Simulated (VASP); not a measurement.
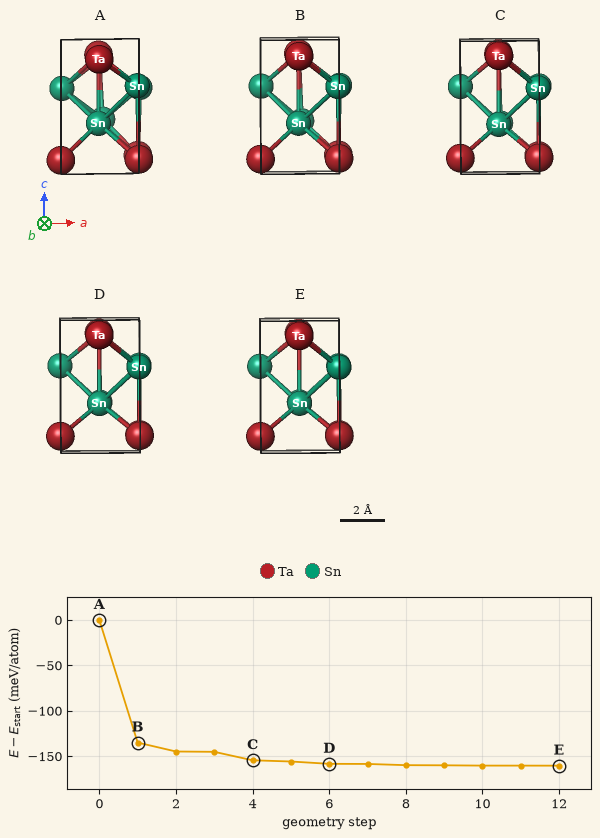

Frames of a relaxation of solid TaSn (a generated structure, set up in P1), marked on the history of the run. The picture is a ball-and-stick view of the cell of the calculation, seen along the b axis.

The run lets cell and atoms move.

The calculation used VASP 6.6.1, Kohn-Sham DFT of a periodic cell, PBE, VASP PAW PBE potentials, recommended.

Input
```
SYSTEM = TaSn
  PREC = Normal
  ENCUT = 520
  EDIFF = 1E-5
  ISMEAR = 0
  SIGMA = 0.15
  LREAL = Auto
  LASPH = .True.
  NELM = 80
  ALGO = Fast
  ISIF = 3
  LWAVE = .False.
  LCHARG = .False.
  GGA = PE
  IBRION = 2
  NSW = 110
  EDIFFG = -0.03
  ISYM = 0
  KPAR = 4
```

Run as
```bash
cat potpaw_PBE.64/Ta_pv/POTCAR potpaw_PBE.64/Sn_d/POTCAR > POTCAR
mpirun -np 4 vasp_std > vasp.out
```

> Describe the path.

The atom that moves furthest relative to the cell is a Sn atom (0.29 Å along [−3 1 −3]). Largest moves by element: Sn 0.29 Å, Ta 0.23 Å. Cell: a 3.596 → 3.642 Å (+1.3 %), b 7.418 → 7.285 Å (−1.8 %), c 6.213 → 6.095 Å (−1.9 %), α 92.0° → 90.1°, β 89.3° → 90.0°, γ 89.7° → 90.0°. Volume −2.4 %. Near-neighbour distances that change, for instance: Sn–Ta 3.462 → 2.926 Å, Sn–Ta 2.762 → 3.168 Å, Sn–Ta 3.349 → 2.973 Å, Sn–Sn 2.827 → 3.076 Å. Within 0.06 Å the space group is P1 at the start and P4/nmm at the end; at a tighter tolerance it can be lower. After 12 geometry steps the energy has fallen by 160 meV per atom. The largest force component goes from 3.6 to 0.019 eV/Å. Pressure: −0.56 GPa at the start and 0.15 GPa at the end. From step 0 to 1: Ta and Sn atoms move most (0.17 Å), volume −1.1 %, energy −135 meV per atom. From step 1 to 4: a Sn atom moves most (0.09 Å), volume −1.1 %, energy −19.5 meV per atom. From step 4 to 6: a Sn atom moves most (0.05 Å), volume +0.9 %, energy −3.9 meV per atom. From step 6 to 12: a Sn atom moves most (0.03 Å), volume −1.1 %, energy −2.0 meV per atom.

| step | E − E(0), meV/atom | largest force component, eV/Å | pressure, GPa | volume, Å³/atom |
| --- | --- | --- | --- | --- |
| 0 | 0.00 | 3.5676 | -0.56 | 20.706 |
| 1 | -134.85 | 0.9675 | -1.15 | 20.482 |
| 2 | -144.68 | 0.7312 | -0.09 | 20.382 |
| 3 | -145.03 | 0.7433 | -0.31 | 20.398 |
| 4 | -154.34 | 0.4097 | 0.29 | 20.259 |
| 5 | -155.68 | 0.3339 | 0.73 | 20.186 |
| 6 | -158.25 | 0.2159 | -1.39 | 20.445 |
| 7 | -158.37 | 0.1831 | -0.93 | 20.399 |
| 8 | -159.72 | 0.1035 | 0.58 | 20.141 |
| 9 | -159.87 | 0.1108 | 0.21 | 20.202 |
| 10 | -160.20 | 0.0458 | -0.08 | 20.235 |
| 11 | -160.21 | 0.0419 | -0.08 | 20.243 |
| 12 | -160.27 | 0.0187 | 0.15 | 20.213 |

Cost: the PBE cell relaxation behind this (8 atoms in its input) took 3.5 min (wall time) on 4 MPI ranks of Intel Xeon 6975P-C (Granite Rapids). The host was shared with other jobs, which can slow a run.

A closer look at the VASP input:

There is a warning in the output of the VASP run above:

```
You have a (more or less) 'small supercell' and for smaller cells
it is recommended to use the reciprocal-space projection scheme!
The real-space optimization is not efficient for small cells and it
is also less accurate ...
Therefore, set LREAL=.FALSE. in the INCAR file.
```

LREAL = Auto evaluates the projectors on a real-space grid. That approximation is meant to save time in large cells, and LREAL = .FALSE. avoids its error.

So the calculation was run again with this line in the INCAR, and nothing else changed:

```
LREAL = .FALSE.
```

The warning no longer appears.

|  | first run | second run |
| --- | --- | --- |
| relaxed volume per atom (Å³) | 20.21 | 20.25 |
| relaxed length of the first cell vector (Å) | 3.642 | 3.644 |
| relaxed length of the second cell vector (Å) | 7.285 | 7.288 |
| relaxed length of the third cell vector (Å) | 6.095 | 6.101 |

Here the values hardly move, which could only be known by checking.

Both runs used VASP 6.6.1, the later one in a build with local bug fixes. The second took 25 min on one core of an Intel Xeon Platinum 8259CL, on a shared host.
